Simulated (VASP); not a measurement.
Geometry relaxation of WC (part 1 of 3)

WC (P-6m2, 2 atoms in the cell), computed with Kohn-Sham DFT of a periodic cell, PBE, VASP PAW PBE potentials, recommended, no spin polarisation (VASP 6.6.1).

The structure derives from an entry of the Crystallography Open Database.

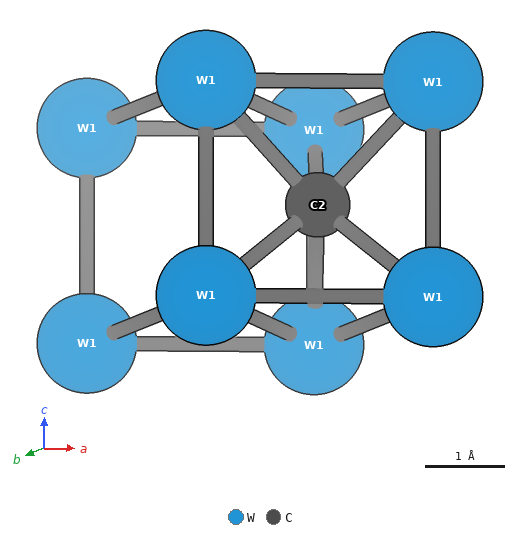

Figure 1. The structure as given in the input (ball-and-stick view of the cell of the calculation, seen at an oblique angle; atoms are numbered from 1 in the order of the input). An atom can appear more than once, as a periodic image.

## INCAR
```
SYSTEM = WC
  PREC = Accurate
  ENCUT = 250
  EDIFF = 1E-7
  ISMEAR = 0
  SIGMA = 0.1
  LREAL = .FALSE.
  LASPH = .TRUE.
  NELM = 80
  ALGO = Normal
  ISIF = 3
  LWAVE = .FALSE.
  LCHARG = .FALSE.
  GGA = PE
  IBRION = 2
  NSW = 80
  EDIFFG = -0.002
```

## KPOINTS
```
Automatic mesh
0
G
  18 18 14
  0 0 0
```

## POSCAR
```
WC                                      
1.0
    2.8835518870     -0.0000000000      0.0000000000
   -1.4417759435      2.4972291911      0.0000000000
   -0.0000000000      0.0000000000      2.8197731667
  W               C             
     1     1
Direct
     0.0000000000000000    0.0000000000000000    0.0000000000000000
     0.6666666699999979    0.3333333300000021    0.5000000000000000
```

Run on 1 thread of Intel Xeon (Sapphire Rapids), 128 GiB of memory available, shared host.

Run as:
```bash
cat potpaw_PBE.64/W_sv/POTCAR potpaw_PBE.64/C/POTCAR > POTCAR
mpirun -np 1 vasp_std > vasp.out
```

## OSZICAR
```
N       E                     dE             d eps       ncg     rms          rms(c)
DAV:   1     0.640548349044E+02    0.64055E+02   -0.63528E+03  7905   0.954E+02
DAV:   2    -0.230859930177E+02   -0.87141E+02   -0.84942E+02  9111   0.269E+02
DAV:   3    -0.251082169101E+02   -0.20222E+01   -0.20142E+01  9061   0.419E+01
DAV:   4    -0.251207440223E+02   -0.12527E-01   -0.12523E-01  8739   0.334E+00
DAV:   5    -0.251208247359E+02   -0.80714E-04   -0.80713E-04  8831   0.259E-01    0.342E+01
DAV:   6    -0.225375234261E+02    0.25833E+01   -0.73114E+00  8616   0.286E+01    0.993E+00
DAV:   7    -0.224875760134E+02    0.49947E-01   -0.24762E-01  8036   0.430E+00    0.602E+00
DAV:   8    -0.224611484897E+02    0.26428E-01   -0.41890E-02  8651   0.179E+00    0.584E-01
DAV:   9    -0.224607265638E+02    0.42193E-03   -0.16829E-03  8284   0.302E-01    0.105E-01
DAV:  10    -0.224606535054E+02    0.73058E-04   -0.18766E-04  8726   0.187E-01    0.494E-02
DAV:  11    -0.224606523645E+02    0.11409E-05   -0.11449E-05  8366   0.297E-02    0.101E-02
DAV:  12    -0.224606504131E+02    0.19514E-05   -0.32336E-06  8406   0.156E-02    0.853E-04
DAV:  13    -0.224606505213E+02   -0.10823E-06   -0.58378E-08  4308   0.226E-03    0.336E-04
DAV:  14    -0.224606504908E+02    0.30487E-07   -0.56918E-09  3973   0.971E-04
   1 F= -.22460650E+02 E0= -.22460045E+02  d E =-.224607E+02
       N       E                     dE             d eps       ncg     rms          rms(c)
DAV:   1    -0.224665296762E+02   -0.58792E-02   -0.16011E-01  7856   0.590E+00    0.124E+00
DAV:   2    -0.224608112409E+02    0.57184E-02   -0.13332E-02  7921   0.148E+00    0.240E-01
DAV:   3    -0.224600088921E+02    0.80235E-03   -0.13832E-03  8406   0.357E-01    0.812E-02
DAV:   4    -0.224598884337E+02    0.12046E-03   -0.33335E-04  8561   0.205E-01    0.973E-02
DAV:   5    -0.224599014524E+02   -0.13019E-04   -0.26625E-05  8741   0.569E-02    0.562E-03
DAV:   6    -0.224599008460E+02    0.60644E-06   -0.23415E-06  8521   0.119E-02    0.779E-04
DAV:   7    -0.224599004919E+02    0.35406E-06   -0.81540E-08  4598   0.306E-03    0.627E-04
DAV:   8    -0.224599004473E+02    0.44640E-07   -0.74802E-09  3903   0.107E-03
   2 F= -.22459900E+02 E0= -.22459309E+02  d E =0.750044E-03
       N       E                     dE             d eps       ncg     rms          rms(c)
DAV:   1    -0.224646368607E+02   -0.47364E-02   -0.94122E-02  7856   0.455E+00    0.941E-01
DAV:   2    -0.224613067096E+02    0.33302E-02   -0.80358E-03  7911   0.114E+00    0.182E-01
DAV:   3    -0.224608261330E+02    0.48058E-03   -0.81354E-04  8381   0.268E-01    0.610E-02
DAV:   4    -0.224607386142E+02    0.87519E-04   -0.20132E-04  8546   0.159E-01    0.732E-02
DAV:   5    -0.224607290886E+02    0.95255E-05   -0.15581E-05  8756   0.436E-02    0.448E-03
DAV:   6    -0.224607287239E+02    0.36478E-06   -0.14533E-06  8506   0.933E-03    0.581E-04
DAV:   7    -0.224607289928E+02   -0.26891E-06   -0.50312E-08  4103   0.235E-03    0.498E-04
DAV:   8    -0.224607290162E+02   -0.23409E-07   -0.40661E-09  3878   0.756E-04
   3 F= -.22460729E+02 E0= -.22460127E+02  d E =-.785253E-04
       N       E                     dE             d eps       ncg     rms          rms(c)
DAV:   1    -0.224607291699E+02   -0.17711E-06   -0.35324E-06  7866   0.278E-02    0.586E-03
DAV:   2    -0.224607291628E+02    0.70522E-08   -0.29455E-07  6030   0.700E-03
   4 F= -.22460729E+02 E0= -.22460127E+02  d E =-.786720E-04
       N       E                     dE             d eps       ncg     rms          rms(c)
DAV:   1    -0.224607991157E+02   -0.69946E-04   -0.21242E-03  7856   0.682E-01    0.142E-01
DAV:   2    -0.224607252463E+02    0.73869E-04   -0.18162E-04  7916   0.172E-01    0.273E-02
DAV:   3    -0.224607130987E+02    0.12148E-04   -0.18692E-05  8401   0.409E-02    0.943E-03
DAV:   4    -0.224607099288E+02    0.31699E-05   -0.45850E-06  8556   0.240E-02    0.113E-02
DAV:   5    -0.224607084337E+02    0.14952E-05   -0.36396E-07  8521   0.664E-03    0.668E-04
DAV:   6    -0.224607084289E+02    0.47689E-08   -0.29770E-08  3868   0.139E-03
   5 F= -.22460708E+02 E0= -.22460105E+02  d E =-.579381E-04
       N       E                     dE             d eps       ncg     rms          rms(c)
DAV:   1    -0.224608094224E+02   -0.10099E-03   -0.19672E-03  7856   0.655E-01    0.136E-01
DAV:   2    -0.224607366238E+02    0.72799E-04   -0.16625E-04  7916   0.164E-01    0.263E-02
DAV:   3    -0.224607278581E+02    0.87658E-05   -0.17015E-05  8376   0.391E-02    0.892E-03
DAV:   4    -0.224607275138E+02    0.34429E-06   -0.41721E-06  8541   0.229E-02    0.107E-02
DAV:   5    -0.224607289356E+02   -0.14218E-05   -0.32540E-07  8444   0.629E-03    0.637E-04
DAV:   6    -0.224607289257E+02    0.98557E-08   -0.27680E-08  3868   0.135E-03
   6 F= -.22460729E+02 E0= -.22460127E+02  d E =-.784349E-04
       N       E                     dE             d eps       ncg     rms          rms(c)
DAV:   1    -0.224607416604E+02   -0.12725E-04   -0.45498E-04  7721   0.254E-01    0.179E-02
DAV:   2    -0.224607317071E+02    0.99533E-05   -0.18781E-05  8056   0.425E-02    0.964E-03
DAV:   3    -0.224607284292E+02    0.32779E-05   -0.78629E-06  8401   0.257E-02    0.325E-03
DAV:   4    -0.224607282798E+02    0.14944E-06   -0.19123E-07  7061   0.422E-03    0.174E-03
DAV:   5    -0.224607285493E+02   -0.26955E-06   -0.15898E-08  3863   0.129E-03    0.237E-04
DAV:   6    -0.224607286146E+02   -0.65280E-07   -0.22112E-09  3853   0.507E-04
   7 F= -.22460729E+02 E0= -.22460128E+02  d E =0.311125E-06
       N       E                     dE             d eps       ncg     rms          rms(c)
DAV:   1    -0.224607335213E+02   -0.49720E-05   -0.12449E-04  7726   0.133E-01    0.935E-03
DAV:   2    -0.224607310856E+02    0.24357E-05   -0.51440E-06  8056   0.222E-02    0.505E-03
DAV:   3    -0.224607300701E+02    0.10156E-05   -0.21537E-06  8366   0.134E-02    0.170E-03
DAV:   4    -0.224607301440E+02   -0.73979E-07   -0.50953E-08  4833   0.221E-03
   8 F= -.22460730E+02 E0= -.22460129E+02  d E =-.121830E-05
```

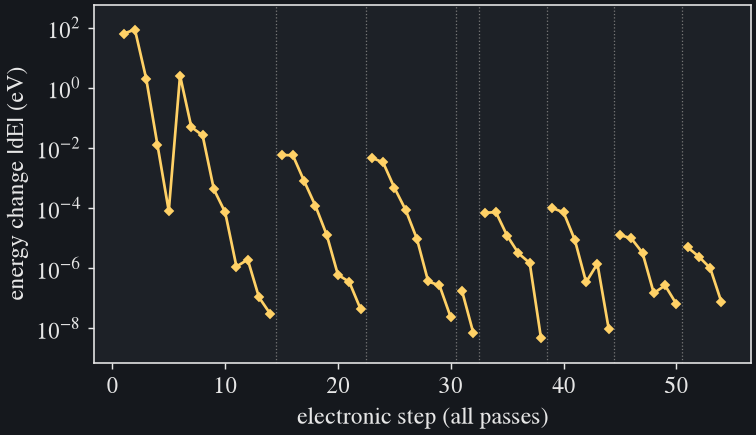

Figure 2. Convergence of the self-consistent field: energy change |dE| against the electronic step. Each stretch between dotted lines is the SCF of one geometry step of a relaxation. The 8 ionic steps take 2 to 14 electronic steps each. The density is held fixed in the first few steps, and dE rises again when its update begins.

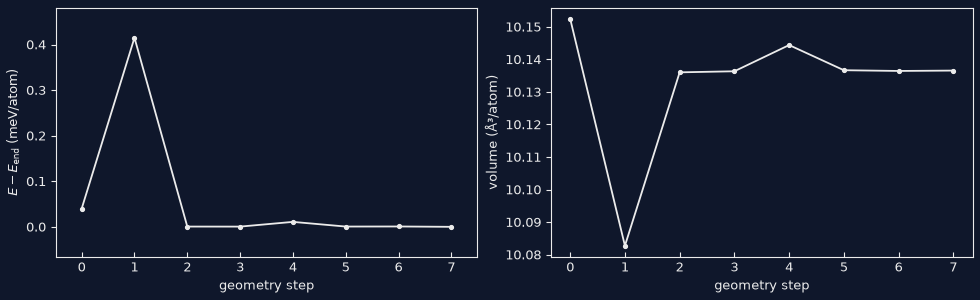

Figure 3. Progress of the relaxation, step by step (steps are counted from 0). Over 7 geometry steps the energy falls by next to nothing (0.0 meV per atom). All forces vanish by symmetry, so only the cell relaxes. The atoms keep their places relative to the cell (all moves are under 0.005 Å). Cell: a = b 2.884 → 2.882 Å (−0.1 %), c 2.820 → 2.819 Å (0.0 %). Volume −0.2 %. The space group stays P-6m2 (No. 187).

## Parts of OUTCAR
```
SYSTEM = WC
   PREC = Accurate
   ENCUT = 250
   EDIFF = 1E-7
   ISMEAR = 0
   LREAL = .FALSE.
   LASPH = .TRUE.
   NELM = 80
   ISIF = 3
   GGA = PE
   IBRION = 2
   NSW = 80
   EDIFFG = -0.002

 ion  position               nearest neighbor table
   1  0.000  0.000  0.000-   2 2.18   2 2.18   2 2.18   2 2.18   2 2.18   2 2.18
   2  0.667  0.333  0.500-   1 2.18   1 2.18   1 2.18   1 2.18   1 2.18   1 2.18

  LATTYP: Found a hexagonal cell.
 ALAT       =     2.8835518870
 C/A-ratio  =     0.9778818891

  Lattice vectors:

 A1 = (   2.8835518870,   0.0000000000,   0.0000000000)
 A2 = (  -1.4417759435,   2.4972291911,   0.0000000000)
 A3 = (   0.0000000000,   0.0000000000,   2.8197731667)

Analysis of symmetry for initial positions (statically):
=====================================================================
 Subroutine PRICEL returns:
 Original cell was already a primitive cell.

 Routine SETGRP: Setting up the symmetry group for a
 hexagonal supercell.

 Subroutine GETGRP returns: Found 12 space group operations
 (whereof 12 operations were pure point group operations)
 out of a pool of 24 trial point group operations.

The static configuration has the point symmetry D_3h.

Analysis of symmetry for dynamics (positions and initial velocities):
=====================================================================
 Subroutine PRICEL returns:
 Original cell was already a primitive cell.

 Routine SETGRP: Setting up the symmetry group for a
 hexagonal supercell.

 Subroutine GETGRP returns: Found 12 space group operations
 (whereof 12 operations were pure point group operations)
 out of a pool of 24 trial point group operations.

The dynamic configuration has the point symmetry D_3h.

 Subroutine INISYM returns: Found 12 space group operations
 (whereof 12 operations are pure point group operations),
 and found     1 'primitive' translations

----------------------------------------------------------------------------------------

                                     Primitive cell

  volume of cell :      20.3049

  direct lattice vectors                    reciprocal lattice vectors
     2.883551887  0.000000000  0.000000000     0.346794523  0.200221911  0.000000000
    -1.441775943  2.497229191  0.000000000     0.000000000  0.400443821  0.000000000
     0.000000000  0.000000000  2.819773167     0.000000000  0.000000000  0.354638455

  length of vectors
     2.883551887  2.883551890  2.819773167     0.400443822  0.400443821  0.354638455

  position of ions in fractional coordinates (direct lattice)
     0.000000000  0.000000000  0.000000000
     0.666666670  0.333333330  0.500000000

  ion indices of the primitive-cell ions
   primitive index   ion index
                 1           1
                 2           2

----------------------------------------------------------------------------------------

 KPOINTS: Automatic mesh

Automatic generation of k-mesh.
 Grid dimensions read from file:
 generate k-points for:   18   18   14

 Generating k-lattice:

  Cartesian coordinates                     Fractional coordinates (reciprocal lattice)
     0.019266362  0.011123439  0.000000000     0.055555556  0.000000000  0.000000000
     0.000000000  0.022246879  0.000000000     0.000000000  0.055555556  0.000000000
     0.000000000  0.000000000  0.025331318     0.000000000  0.000000000  0.071428571

  Length of vectors
     0.022246879  0.022246879  0.025331318

  Shift w.r.t. Gamma in fractional coordinates (k-lattice)
     0.000000000  0.000000000  0.000000000

 Subroutine IBZKPT returns following result:
 ===========================================

 Found    296 irreducible k-points:

 Following reciprocal coordinates:
            Coordinates               Weight
  0.000000  0.000000  0.000000      1.000000
  0.055556  0.000000  0.000000      6.000000
  0.111111  0.000000  0.000000      6.000000
  0.166667 -0.000000  0.000000      6.000000
  0.222222  0.000000  0.000000      6.000000
  0.277778  0.000000  0.000000      6.000000
  0.333333  0.000000  0.000000      6.000000
  0.388889  0.000000  0.000000      6.000000
  0.444444  0.000000  0.000000      6.000000
  0.500000  0.000000  0.000000      3.000000
  0.055556  0.055556  0.000000      6.000000
  0.111111  0.055556  0.000000     12.000000
  0.166667  0.055556  0.000000     12.000000
  0.222222  0.055556  0.000000     12.000000
  0.277778  0.055556  0.000000     12.000000
  0.333333  0.055556  0.000000     12.000000
  0.388889  0.055556  0.000000     12.000000
  0.444444  0.055556  0.000000     12.000000
  0.111111  0.111111  0.000000      6.000000
  0.166667  0.111111  0.000000     12.000000
  0.222222  0.111111  0.000000     12.000000
  0.277778  0.111111  0.000000     12.000000
  0.333333  0.111111  0.000000     12.000000
  0.388889  0.111111  0.000000     12.000000
 [... further k-points ...]
   k-points           NKPTS =    296   k-points in BZ     NKDIM =    296   number of bands    NBANDS=     13
   number of dos      NEDOS =    301   number of ions     NIONS =      2
   total plane-waves  NPLWV =   4096
   dimension x,y,z NGX =    16 NGY =   16 NGZ =   16
   dimension x,y,z NGXF=    32 NGYF=   32 NGZF=   32
   ions per type =               1   1
   NGX,Y,Z   is equivalent  to a cutoff of   9.22,  9.22,  9.43 a.u.
   NGXF,Y,Z  is equivalent  to a cutoff of  18.45, 18.45, 18.87 a.u.
 SYSTEM =  WC
   PREC   = accura    normal or accurate (medium, high low for compatibility)
   ISTART =      0    job   : 0-new  1-cont  2-samecut
   ICHARG =      2    charge: 1-file 2-atom 10-const
   ISPIN  =      1    spin polarized calculation?
   LNONCOLLINEAR =      F non collinear calculations
   LSORBIT =      F    spin-orbit coupling
   LASPH  =      T    aspherical Exc in radial PAW
   ENCUT  =  250.0 eV  18.37 Ry    4.29 a.u.   3.72  3.72  3.64*2*pi/ulx,y,z
   NELM   =     80;   NELMIN=  2; NELMDL= -5     # of ELM steps
   EDIFF  = 0.1E-06   stopping-criterion for ELM
   LREAL  =      F    real-space projection
   EDIFFG = -.2E-02   stopping-criterion for IOM
   NSW    =     80    number of steps for IOM
   IBRION =      2    ionic relax: 0-MD 1-quasi-New 2-CG
   NFREE  =      1    steps in history (QN), initial steepest desc. (CG)
   ISIF   =      3    stress and relaxation
   ISYM   =      2    0-nonsym 1-usesym 2-fastsym
   POTIM  = 0.5000    time-step for ionic-motion
   TEBEG  =    0.0;   TEEND  =   0.0 temperature during run
   PSTRESS=    0.0 pullay stress
   NELECT =      18.0000    total number of electrons
   NUPDOWN=      -1.0000    fix difference up-down
   EMIN   =  10.00;   EMAX   =-10.00  energy-range for DOS
   EFERMI =   0.00;   METHOD = LEGACY
   ISMEAR =     0;   SIGMA  =   0.10  broadening in eV -4-tet -1-fermi 0-gaus
   EFERMI_NEDOS =   21; number of points for ismear=-14 and -15
   IALGO  =     38    algorithm
   IMIX   =      4    mixing-type and parameters
     AMIX     =   0.40;   BMIX     =  1.00
     AMIX_MAG =   1.60;   BMIX_MAG =  1.00
  volume/ion in A,a.u.               =      10.15        68.51
  Fermi-wavevector in a.u.,A,eV,Ry     =   1.572650  2.971879 33.650331  2.473230
  Thomas-Fermi vector in A             =   2.674053
   LORBIT       =      0    0 simple, 1 ext, 2 COOP (PROOUT), +10 PAW based schemes
   GGA     = PE    functional components
   LHFCALC =     F    Hartree Fock is set to
   AEXX    =    0.0000 exact exchange contribution
   IVDW    =     0    specifies the selected vdW correction
   LEPSILON=     F    determine dielectric tensor
   LRPA    =     F    only Hartree local field effects (RPA)
 conjugate gradient relaxation of ions
 non-spin polarized calculation
 Gauss-broadening in eV      SIGMA  =   0.10
  energy-cutoff  :      250.00
  volume of cell :       20.30
 maximum number of plane-waves:       199
 NGX is ok and might be reduce to    16
   NGX =  7   NGY =  7   NGZ =  7

--------------------------------------- Ionic step        1  -------------------------------------------

 number of electron      18.0000022 magnetization

 Free energy of the ion-electron system (eV)
  ---------------------------------------------------
  ext. energy  EPLUGINS =         0.00000000
  ---------------------------------------------------
  free energy    TOTEN  =       -22.46065049 eV

  energy without entropy =      -22.45943991  energy(sigma->0) =      -22.46004520

------------------------ aborting loop because EDIFF is reached ----------------------------------------

  FORCE on cell =-STRESS in cart. coord.  units (eV):
  Direction    XX          YY          ZZ          XY          YZ          ZX
  --------------------------------------------------------------------------------------
  -------------------------------------------------------------------------------------
  Total       -0.0991871     -0.0991871     -0.0869087      0.0000000     -0.0000000      0.0000000
  in kB       -7.8264592     -7.8264593     -6.8576203      0.0000000     -0.0000000      0.0000000
  external PRESSURE =      -7.5035129 kB  Pullay stress =       0.0000000 kB

 VOLUME and BASIS-vectors are now :
 -----------------------------------------------------------------------------
  energy-cutoff  :      250.00
  volume of cell :       20.30
      direct lattice vectors                 reciprocal lattice vectors
     2.883551887  0.000000000  0.000000000     0.346794523  0.200221911  0.000000000
    -1.441775943  2.497229191  0.000000000     0.000000000  0.400443821  0.000000000
     0.000000000  0.000000000  2.819773167     0.000000000  0.000000000  0.354638455

 POSITION                                       TOTAL-FORCE (eV/Angst)
 -----------------------------------------------------------------------------------
      0.00000      0.00000      0.00000         0.000000      0.000000      0.000000
      1.44178      0.83241      1.40989        -0.000000     -0.000000      0.000000
 -----------------------------------------------------------------------------------
    total drift:                               -0.000002      0.000001      0.000000

  FREE ENERGIE OF THE ION-ELECTRON SYSTEM (eV)
  ---------------------------------------------------
  free  energy   TOTEN  =       -22.4606504908 eV

  energy  without entropy=      -22.4594399126  energy(sigma->0) =      -22.46004520

--------------------------------------- Ionic step        2  -------------------------------------------

 number of electron      18.0000021 magnetization
```

(Continued in part 2 of 3.)

Cost: the PBE cell relaxation behind this (2 atoms in its input) needed 64 s of wall time on one MPI rank of Intel Xeon Platinum 8488C (Sapphire Rapids). The machine was shared with other jobs.

Refining the calculation:

A setting needs another look in the VASP run above. ENCUT = 250 eV lies below the default cutoff (ENMAX) of the C potential. An incomplete basis shows most in the stress, where it acts as a false pressure (Pulay stress), and so also in a relaxed cell. The usual choice for stresses is about 1.3 times the largest ENMAX.

The run was repeated with this line in the INCAR, and nothing else changed:

```
ENCUT = 520
```

|  | first run | second run |
| --- | --- | --- |
| relaxed volume per atom (Å³) | 10.14 | 10.55 |
| relaxed length of the first cell vector (Å) | 2.882 | 2.924 |
| relaxed length of the third cell vector (Å) | 2.819 | 2.850 |

With the change the relaxed volume per atom grows by 0.41 Å³ (4.0 %). As far as this setting goes, the second run's values are the better ones. The other settings and the input cell are as before, and weren't tested.

Both runs used VASP 6.6.1, the later one in a build with local bug fixes that don't change this comparison. The second took 173 s on one core of an Intel Xeon Platinum 8259CL, on a shared host.
